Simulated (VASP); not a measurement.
# Ti2OsPt5: accuracy against cost in the smearing and plane-wave cutoff, part 4 of 5

How sensitive are energy and pressure of Ti2OsPt5 to the smearing and plane-wave cutoff? The series runs use PBE, on a cell relaxed with PBE. The cell is invented: it takes the structure of COD entry 1539263, TiPt3 (space group 221 there), with some of its atoms replaced by other elements, volume scaled by an estimate. It may not be a known or stable phase.

VASP 6.6.1; PBE; plane waves and PAW (Pt, Os, Ti_sv); invented cell.

So far. Step 11 (Smearing: ISMEAR = 1, SIGMA = 0.2): Against the run before the energy at zero width moves by -0.01 meV an atom and the pressure by -0.03 GPa, after 17 cycles in 81 s. The entropy term T·S comes to 0.03 meV an atom in size. The relaxed cell has a = 5.509, c = 7.975 Å (conventional setting).

**12. Smearing: ISMEAR = 1, SIGMA = 0.5**

The input, INCAR:

```
SYSTEM = Ti2OsPt5
PREC = Accurate
ENCUT = 400
EDIFF = 1E-06
NELM = 100
ISMEAR = 1
SIGMA = 0.5
LREAL = .FALSE.
ALGO = Normal
GGA = PE
LORBIT = 11
LWAVE = .FALSE.
LCHARG = .FALSE.
KPAR = 4
ISIF = 2
```

The input, POSCAR:

```
Ti2OsPt5
1.0
   -2.7545222433      2.7545222433      3.9876287078
    2.7545222433     -2.7545222433      3.9876287078
    2.7545222433      2.7545222433     -3.9876287078
Pt Os Ti
5 1 2
Direct
    0.5000000000      0.5000000000      0.0000000000
    0.0000000000      0.5000000000      0.0000000000
    0.5000000000      0.0000000000      0.0000000000
    0.5000000000      0.5000000000      0.5000000000
    0.0000000000      0.0000000000      0.5000000000
    0.0000000000      0.0000000000      0.0000000000
    0.0000000000      0.5000000000      0.5000000000
    0.5000000000      0.0000000000      0.5000000000
```

The input, KPOINTS:

```
Automatic mesh
0
Gamma
7 7 7
0 0 0
```

Potentials, in the order of the species: Pt, Os and Ti_sv (PBE family, release 64).

Launch:

```bash
$ mpirun -np 4 vasp_std
```

Log:

```text
[... set-up lines as in an earlier step ...]
 entering main loop
       N       E                     dE             d eps       ncg     rms          rms(c)
DAV:   1     0.768292696823E+03    0.76829E+03   -0.34429E+04  4024   0.152E+03
DAV:   2     0.267737592735E+02   -0.74152E+03   -0.70923E+03  4090   0.455E+02
DAV:   3    -0.627860483372E+02   -0.89560E+02   -0.85429E+02  6532   0.137E+02
DAV:   4    -0.694848235831E+02   -0.66988E+01   -0.66402E+01  5670   0.341E+01
[...]
DAV:  15    -0.632271462117E+02   -0.43263E-05   -0.72321E-05  5852   0.492E-02    0.168E-02
DAV:  16    -0.632271424967E+02    0.37150E-05   -0.13076E-05  5425   0.216E-02    0.446E-03
DAV:  17    -0.632271417115E+02    0.78512E-06    0.71902E-07  2886   0.586E-03
   1 F= -.63227142E+02 E0= -.63263073E+02  d E =0.107793E+00
```

Run time: 76 s. Hardware: 4 MPI ranks of Intel Xeon Platinum 8488C (Sapphire Rapids), shared host; peak memory 1.2 GiB.

From OUTCAR (step 12):

```text
  Total       -0.1738560     -0.1738560      0.0018926      0.0000000      0.0000000      0.0000000
  in kB       -2.3016164     -2.3016164      0.0250560      0.0000000      0.0000000      0.0000000
  external PRESSURE =      -1.5260589 kB  Pullay stress =       0.0000000 kB

 POSITION                                       TOTAL-FORCE (eV/Angst)
 -----------------------------------------------------------------------------------
      0.00000      0.00000      3.98763        -0.000000      0.000000     -0.000000
      1.37726     -1.37726      1.99381        -0.000000      0.000000      0.000000
     -1.37726      1.37726      1.99381        -0.000000      0.000000      0.000000
      1.37726      1.37726      1.99381        -0.000000      0.000000      0.000000
      1.37726      1.37726     -1.99381        -0.000000     -0.000000     -0.000000
      0.00000      0.00000      0.00000        -0.000000      0.000000      0.000000
      2.75452      0.00000      0.00000         0.000000     -0.000000      0.000000
      0.00000      2.75452      0.00000         0.000000      0.000000     -0.000000
 -----------------------------------------------------------------------------------
    total drift:                                0.000000      0.000000     -0.000000

  FREE ENERGIE OF THE ION-ELECTRON SYSTEM (eV)
  ---------------------------------------------------
  free  energy   TOTEN  =       -63.2271417115 eV

  energy  without entropy=      -63.3349350123  energy(sigma->0) =      -63.26307281

[... 2 parts as in an earlier step ...]

[... 1 further part left out ...]
[key lines of the parts left out:]
E-fermi :  10.7463
```

Against the run before the energy at zero width moves by -1.93 meV an atom and the pressure by -0.11 GPa, after 17 cycles in 76 s. The entropy term T·S comes to 13.47 meV an atom in size.

**13. Smearing: ISMEAR = -5**

Changes to INCAR since step 12:

```diff
@@ -5,4 +5,4 @@
 NELM = 100
-ISMEAR = 1
-SIGMA = 0.5
+ISMEAR = -5
+SIGMA = 0.05
 LREAL = .FALSE.
```

POSCAR is that of step 12.

KPOINTS is that of step 12.

Launch:

```bash
$ mpirun -np 4 vasp_std
```

Log:

```text
[... set-up lines as in an earlier step ...]
 entering main loop
       N       E                     dE             d eps       ncg     rms          rms(c)
DAV:   1     0.768287224741E+03    0.76829E+03   -0.34429E+04  4024   0.152E+03
DAV:   2     0.267821689742E+02   -0.74151E+03   -0.70948E+03  4090   0.455E+02
DAV:   3    -0.627902906925E+02   -0.89572E+02   -0.85763E+02  6532   0.137E+02
DAV:   4    -0.694785781448E+02   -0.66883E+01   -0.66246E+01  5670   0.340E+01
[...]
DAV:  15    -0.632489992104E+02    0.67444E-06   -0.72311E-05  5700   0.498E-02    0.133E-02
DAV:  16    -0.632489941432E+02    0.50672E-05   -0.11971E-05  5311   0.202E-02    0.416E-03
DAV:  17    -0.632489943114E+02   -0.16822E-06   -0.86469E-07  2998   0.733E-03
   1 F= -.63248994E+02 E0= -.63248994E+02  d E =0.000000E+00
 -----------------------------------------------------------------------------
|                                                                             |
|           W    W    AA    RRRRR   N    N  II  N    N   GGGG   !!!           |
|           W    W   A  A   R    R  NN   N  II  NN   N  G    G  !!!           |
|           W    W  A    A  R    R  N N  N  II  N N  N  G       !!!           |
|           W WW W  AAAAAA  RRRRR   N  N N  II  N  N N  G  GGG   !            |
|           WW  WW  A    A  R   R   N   NN  II  N   NN  G    G                |
|           W    W  A    A  R    R  N    N  II  N    N   GGGG   !!!           |
|                                                                             |
|     Tetrahedron method does not include variations of the Fermi             |
|     occupations, so forces and stress will be inaccurate. We suggest        |
|     using a different smearing scheme ISMEAR = 1 or 2 for metals in         |
|     relaxations.                                                            |
|                                                                             |
 -----------------------------------------------------------------------------
```

The job ended after 85 s (4 MPI ranks; peak memory 1.2 GiB).

From OUTCAR (step 13):

```text
  Total       -0.1055187     -0.1055187      0.0418194      0.0000000     -0.0000000      0.0000000
  in kB       -1.3969237     -1.3969237      0.5536324      0.0000000     -0.0000000      0.0000000
  external PRESSURE =      -0.7467383 kB  Pullay stress =       0.0000000 kB

 POSITION                                       TOTAL-FORCE (eV/Angst)
 -----------------------------------------------------------------------------------
      0.00000      0.00000      3.98763        -0.000000      0.000000     -0.000000
      1.37726     -1.37726      1.99381        -0.000000      0.000000     -0.000000
     -1.37726      1.37726      1.99381         0.000000      0.000000     -0.000000
      1.37726      1.37726      1.99381         0.000000      0.000000     -0.000000
      1.37726      1.37726     -1.99381         0.000000      0.000000     -0.000000
      0.00000      0.00000      0.00000        -0.000000      0.000000     -0.000000
      2.75452      0.00000      0.00000        -0.000000      0.000000     -0.000000
      0.00000      2.75452      0.00000         0.000000     -0.000000      0.000000
 -----------------------------------------------------------------------------------
    total drift:                                0.000000      0.000000     -0.000000

  FREE ENERGIE OF THE ION-ELECTRON SYSTEM (eV)
  ---------------------------------------------------
  free  energy   TOTEN  =       -63.2489943114 eV

  energy  without entropy=      -63.2489943114  energy(sigma->0) =      -63.24899431

[... 2 parts as in an earlier step ...]

[... 1 further part left out ...]
[key lines of the parts left out:]
E-fermi :  10.7058
```

With tetrahedra the forces and stress of a metal are not exact derivatives of the energy.

Against the first of the series the energy at zero width moves by -0.19 meV an atom and the pressure by -0.08 GPa, after 17 cycles in 85 s.

**14. The smearing series as a table**

This step: convergence of PBE results with the smearing; plane waves and PAW; invented cell (VASP 6.6.1).

This step runs nothing: it gathers the runs above.

Differences are taken from the run with ISMEAR = -1, SIGMA = 0.01. Results of the series, by row:

```csv
setting,status,energy less the reference (meV/atom),pressure (GPa),SCF cycles,wall time (s)
"ISMEAR = -1, SIGMA = 0.01",converged,0,0.001107,17,82
"ISMEAR = -1, SIGMA = 0.05",converged,-0.006669,0.002164,17,80
"ISMEAR = -1, SIGMA = 0.1",converged,-0.0143,0.09424,17,86
"ISMEAR = -1, SIGMA = 0.2",converged,2.918,0.5904,17,81
"ISMEAR = -1, SIGMA = 0.5",converged,27.88,4.719,49,162
"ISMEAR = 1, SIGMA = 0.01",converged,0.0137,-0.004398,16,70
"ISMEAR = 1, SIGMA = 0.05",converged,-0.00529,-0.002437,17,68
"ISMEAR = 1, SIGMA = 0.1",converged,-0.008994,-0.01062,17,84
"ISMEAR = 1, SIGMA = 0.2",converged,-0.02003,-0.03851,17,81
"ISMEAR = 1, SIGMA = 0.5",converged,-1.946,-0.1526,17,76
ISMEAR = -5,converged,-0.1867,-0.07467,17,85
```

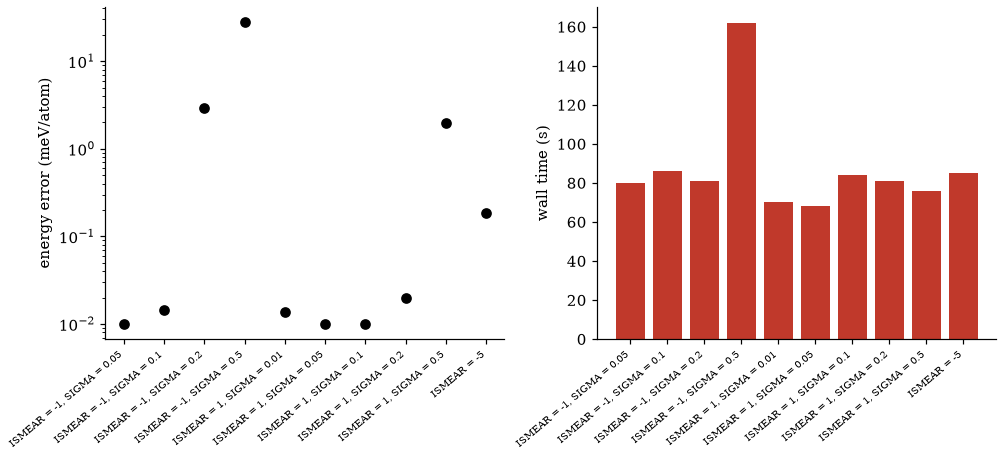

The energy error in size, against the reference run (errors under 0.01 are drawn at 0.01), and the wall time by setting.

**15. Plane-wave cutoff: ENCUT = 160**

This step: PBE; plane waves and PAW (Pt, Os, Ti_sv); invented cell (VASP 6.6.1).

The basis grows with ENCUT, and energy and stress both move with it.

Changes to INCAR since step 13:

```diff
@@ -2,6 +2,6 @@
 PREC = Accurate
-ENCUT = 400
+ENCUT = 160
 EDIFF = 1E-06
 NELM = 100
-ISMEAR = -5
+ISMEAR = -1
 SIGMA = 0.05
```

POSCAR is that of step 13.

KPOINTS is that of step 13.

Launch:

```bash
$ mpirun -np 4 vasp_std
```

Log:

```text
[... set-up lines as in an earlier step ...]
 entering main loop
       N       E                     dE             d eps       ncg     rms          rms(c)
DAV:   1     0.354147769395E+03    0.35415E+03   -0.20376E+04  4491   0.763E+02
DAV:   2    -0.347859595843E+02   -0.38893E+03   -0.36642E+03  4303   0.247E+02
DAV:   3    -0.711409691846E+02   -0.36355E+02   -0.35590E+02  5969   0.656E+01
[... 11 lines left out ...]
DAV:  15    -0.602301059673E+02    0.51031E-04   -0.30609E-04  5193   0.655E-02    0.122E-02
DAV:  16    -0.602301048729E+02    0.10944E-05   -0.12736E-05  4436   0.123E-02    0.436E-03
DAV:  17    -0.602301044061E+02    0.46674E-06   -0.99117E-07  3012   0.507E-03
   1 F= -.60230104E+02 E0= -.60211545E+02  d E =-.371182E-01
```

The job ended after 19 s (4 MPI ranks; peak memory 0.63 GiB).

OUTCAR, selected parts (step 15):

```text
   ENCUT  =  160.0 eV  11.76 Ry    3.43 a.u.   5.75  5.75  5.75*2*pi/ulx,y,z

   NELECT =      82.0000    total number of electrons

 E-fermi :  10.6815
[... 12 lines left out ...]
     43      11.6401      0.00000
     44      12.1548      0.00000
    ...

  Total     -117.9334769   -117.9334769   -117.3945233      0.0000000     -0.0000000      0.0000000
  in kB    -1561.2786190  -1561.2786190  -1554.1436068      0.0000000     -0.0000000      0.0000000
  external PRESSURE =   -1558.9002816 kB  Pullay stress =       0.0000000 kB

 POSITION                                       TOTAL-FORCE (eV/Angst)
 -----------------------------------------------------------------------------------
      0.00000      0.00000      3.98763        -0.000000     -0.000000     -0.000000
      1.37726     -1.37726      1.99381         0.000000     -0.000000     -0.000000
     -1.37726      1.37726      1.99381        -0.000000      0.000000      0.000000
      1.37726      1.37726      1.99381         0.000000     -0.000000     -0.000000
      1.37726      1.37726     -1.99381        -0.000000      0.000000      0.000000
      0.00000      0.00000      0.00000         0.000000     -0.000000     -0.000000
      2.75452      0.00000      0.00000        -0.000000     -0.000000     -0.000000
      0.00000      2.75452      0.00000        -0.000000      0.000000      0.000000
 -----------------------------------------------------------------------------------
    total drift:                                0.000000      0.000000      0.000000

  FREE ENERGIE OF THE ION-ELECTRON SYSTEM (eV)
  ---------------------------------------------------
  free  energy   TOTEN  =       -60.2301044061 eV

  energy  without entropy=      -60.1929862169  energy(sigma->0) =      -60.21154531

[... 5 parts as in an earlier step ...]

[... 11 further parts left out ...]
```

Numbers from this step:

- free energy (TOTEN): -60.2301 eV
- energy at zero smearing: -60.2115 eV
- Fermi energy: 10.68 eV
- pressure: -155.9 GPa

The series starts at -7.5264 eV an atom and -155.89 GPa, after 17 cycles in 19 s.

**16. Plane-wave cutoff: ENCUT = 210**

Changes to INCAR since step 15:

```diff
@@ -2,3 +2,3 @@
 PREC = Accurate
-ENCUT = 160
+ENCUT = 210
 EDIFF = 1E-06
```

POSCAR is that of step 15.

KPOINTS is that of step 15.

Launch:

```bash
$ mpirun -np 4 vasp_std
```

Log:

```text
[... set-up lines as in an earlier step ...]
 entering main loop
       N       E                     dE             d eps       ncg     rms          rms(c)
DAV:   1     0.482011176950E+03    0.48201E+03   -0.23590E+04  4232   0.957E+02
DAV:   2    -0.126747778388E+02   -0.49469E+03   -0.46653E+03  4235   0.308E+02
DAV:   3    -0.667234273000E+02   -0.54049E+02   -0.52422E+02  6585   0.901E+01
DAV:   4    -0.698851308159E+02   -0.31617E+01   -0.31494E+01  5128   0.194E+01
[...]
DAV:  14    -0.628989191429E+02    0.15314E-03   -0.10355E-03  5421   0.145E-01    0.195E-02
DAV:  15    -0.628989165067E+02    0.26362E-05   -0.54088E-05  5364   0.387E-02    0.691E-03
DAV:  16    -0.628989163499E+02    0.15679E-06   -0.42282E-06  4132   0.107E-02
   1 F= -.62898916E+02 E0= -.62880877E+02  d E =-.360792E-01
```

The job ended after 40 s (4 MPI ranks; peak memory 0.75 GiB; 2.6 min of CPU time).

OUTCAR, selected parts (step 16):

```text
  Total      -15.2026713    -15.2026713    -14.8678000      0.0000000     -0.0000000      0.0000000
  in kB     -201.2626631   -201.2626631   -196.8294232      0.0000000     -0.0000000      0.0000000
  external PRESSURE =    -199.7849164 kB  Pullay stress =       0.0000000 kB

 POSITION                                       TOTAL-FORCE (eV/Angst)
 -----------------------------------------------------------------------------------
      0.00000      0.00000      3.98763        -0.000000      0.000000      0.000000
      1.37726     -1.37726      1.99381         0.000000      0.000000      0.000000
     -1.37726      1.37726      1.99381         0.000000     -0.000000     -0.000000
      1.37726      1.37726      1.99381         0.000000     -0.000000      0.000000
      1.37726      1.37726     -1.99381         0.000000     -0.000000     -0.000000
      0.00000      0.00000      0.00000         0.000000      0.000000      0.000000
      2.75452      0.00000      0.00000         0.000000      0.000000     -0.000000
      0.00000      2.75452      0.00000        -0.000000     -0.000000      0.000000
 -----------------------------------------------------------------------------------
    total drift:                                0.000000      0.000000     -0.000000

  FREE ENERGIE OF THE ION-ELECTRON SYSTEM (eV)
  ---------------------------------------------------
  free  energy   TOTEN  =       -62.8989163499 eV

  energy  without entropy=      -62.8628371346  energy(sigma->0) =      -62.88087674

[... 1 part as in an earlier step ...]

[... 2 further parts left out ...]
[key lines of the parts left out:]
E-fermi :  10.7007
```

Against the run before the energy moves by -333.67 meV an atom and the pressure by +135.91 GPa, after 16 cycles in 40 s.

**17. Plane-wave cutoff: ENCUT = 250**

Changes to INCAR since step 16:

```diff
@@ -2,3 +2,3 @@
 PREC = Accurate
-ENCUT = 210
+ENCUT = 250
 EDIFF = 1E-06
```

POSCAR is that of step 16.

KPOINTS is that of step 16.

Launch:

```bash
$ mpirun -np 4 vasp_std
```

Log:

```text
[... set-up lines as in an earlier step ...]
 entering main loop
       N       E                     dE             d eps       ncg     rms          rms(c)
DAV:   1     0.562016205297E+03    0.56202E+03   -0.26104E+04  4187   0.109E+03
DAV:   2    -0.787043847537E+00   -0.56280E+03   -0.53357E+03  4235   0.349E+02
DAV:   3    -0.655060252199E+02   -0.64719E+02   -0.62582E+02  6663   0.105E+02
DAV:   4    -0.696280995510E+02   -0.41221E+01   -0.41041E+01  5397   0.239E+01
[...]
DAV:  14    -0.632623569694E+02    0.20396E-03   -0.13231E-03  5657   0.176E-01    0.299E-02
DAV:  15    -0.632623521514E+02    0.48181E-05   -0.63997E-05  5423   0.404E-02    0.113E-02
DAV:  16    -0.632623516075E+02    0.54389E-06   -0.31118E-06  3697   0.931E-03
   1 F= -.63262352E+02 E0= -.63244328E+02  d E =-.360467E-01
```

Run time: 50 s. Hardware: 4 MPI ranks; peak memory 0.84 GiB; 3.3 min of CPU time.

Parts of OUTCAR (step 17):

```text
  Total       -1.0771920     -1.0771920     -0.9423695      0.0000000      0.0000000      0.0000000
  in kB      -14.2605549    -14.2605549    -12.4756891      0.0000000      0.0000000      0.0000000
  external PRESSURE =     -13.6655996 kB  Pullay stress =       0.0000000 kB

 POSITION                                       TOTAL-FORCE (eV/Angst)
 -----------------------------------------------------------------------------------
      0.00000      0.00000      3.98763        -0.000000      0.000000      0.000000
      1.37726     -1.37726      1.99381        -0.000000      0.000000     -0.000000
     -1.37726      1.37726      1.99381        -0.000000      0.000000      0.000000
      1.37726      1.37726      1.99381        -0.000000     -0.000000      0.000000
      1.37726      1.37726     -1.99381         0.000000      0.000000     -0.000000
      0.00000      0.00000      0.00000        -0.000000      0.000000     -0.000000
      2.75452      0.00000      0.00000         0.000000     -0.000000     -0.000000
      0.00000      2.75452      0.00000         0.000000     -0.000000      0.000000
 -----------------------------------------------------------------------------------
    total drift:                                0.000000     -0.000000      0.000000

  FREE ENERGIE OF THE ION-ELECTRON SYSTEM (eV)
  ---------------------------------------------------
  free  energy   TOTEN  =       -63.2623516075 eV

  energy  without entropy=      -63.2263049135  energy(sigma->0) =      -63.24432826

[... 1 part as in an earlier step ...]

[... 2 further parts left out ...]
[key lines of the parts left out:]
E-fermi :  10.7104
```

Against the run before the energy moves by -45.43 meV an atom and the pressure by +18.61 GPa, after 16 cycles in 50 s.

**A fault in the set-up: too few bands and LASPH was left off**

The log of the single point of Ti2OsPt5 at PBE with SIGMA = 0.5 and ISMEAR = -1 has this warning:

```text
 -----------------------------------------------------------------------------
|                                                                             |
|           W    W    AA    RRRRR   N    N  II  N    N   GGGG   !!!           |
|           W    W   A  A   R    R  NN   N  II  NN   N  G    G  !!!           |
|           W    W  A    A  R    R  N N  N  II  N N  N  G       !!!           |
|           W WW W  AAAAAA  RRRRR   N  N N  II  N  N N  G  GGG   !            |
|           WW  WW  A    A  R   R   N   NN  II  N   NN  G    G                |
|           W    W  A    A  R    R  N    N  II  N    N   GGGG   !!!           |
|                                                                             |
|     Your highest band is occupied at some k-points! Unless you are          |
|     performing a calculation for an insulator or semiconductor, without     |
|     unoccupied bands, you have included TOO FEW BANDS!! Please increase     |
|     the parameter NBANDS in file INCAR to ensure that the highest band      |
|     is unoccupied at all k-points. It is always recommended to include      |
|     a few unoccupied bands to accelerate the convergence of                 |
|     molecular-dynamics runs (even for insulators or semiconductors),        |
|     since the presence of unoccupied bands improves wavefunction            |
|     prediction and helps to suppress 'band-crossings'.                      |
|                                                                             |
 -----------------------------------------------------------------------------
```

With 49 bands, the top one's occupation isn't zero at some k points. With no empty band above it, the run can't tell whether further states should be occupied. If they should, the Fermi level and all that follows from it are off.

The input of the same run doesn't set LASPH, which is off by default. Inside the PAW spheres, exchange and correlation then miss part of what the density's non-spherical shape contributes. That usually matters most for d and f shells, such as those of Pt, Os and Ti, and VASP doesn't warn of it.

The rerun has more bands and turns LASPH on. Changes to INCAR:

```diff
+NBANDS = 80
+LASPH = .TRUE.
```

The runs of the test:

| run | bands | LASPH | pressure (GPa) | wall time |
| --- | --- | --- | --- | --- |
| first run | 49 | off | 4.72 | 2.7 min |
| the same again | 49 | off | 4.72 | 86 s |
| test | 64 | on | 4.98 | 54 s |
| rerun | 80 | on | 4.99 | 60 s |

The last step of the series changes these results by at most 0.01 GPa, which is about how well the rerun is converged in these settings. The warning on the bands is gone from the rerun's log. The first run was on 4 MPI ranks of Intel Xeon Platinum 8488C (Sapphire Rapids), shared host. The new runs used another build of VASP 6.6.1, on 4 MPI ranks of AMD EPYC (Zen 4) in a virtual machine, shared host.

These results rest on several runs, and are worked out again from their reruns, with all of each rerun's changes:

| result | first | from the reruns | change |
| --- | --- | --- | --- |
| energy less the reference, ISMEAR = -1, SIGMA = 0.5 (meV/atom) | 27.9 | 35.0 | +7.2 |

With all the reruns' changes together, the energy less the reference, ISMEAR = -1, SIGMA = 0.5 comes to 35.0 meV/atom in place of 27.9. These values supersede the first ones. Other numbers and conclusions that rest on the first run may be off too.

[end of part 4 of 5]

[Lines on the potential files, build, host, timing and source positions are cut from VASP's logs without a mark.]

[Logs are printed without paths, hosts, clocks, repeated set-up lines and the standing remarks that a program may print on its own settings, such as how far it seeks lower states.]

[Hosts, paths, dates, database ids (printed as entryN), source tags and the programs' standing remarks are cut or masked in the printed files.]

[In band tables of VASP the shares of atoms and orbitals are scaled to a sum of 1 inside the atoms' spheres.]
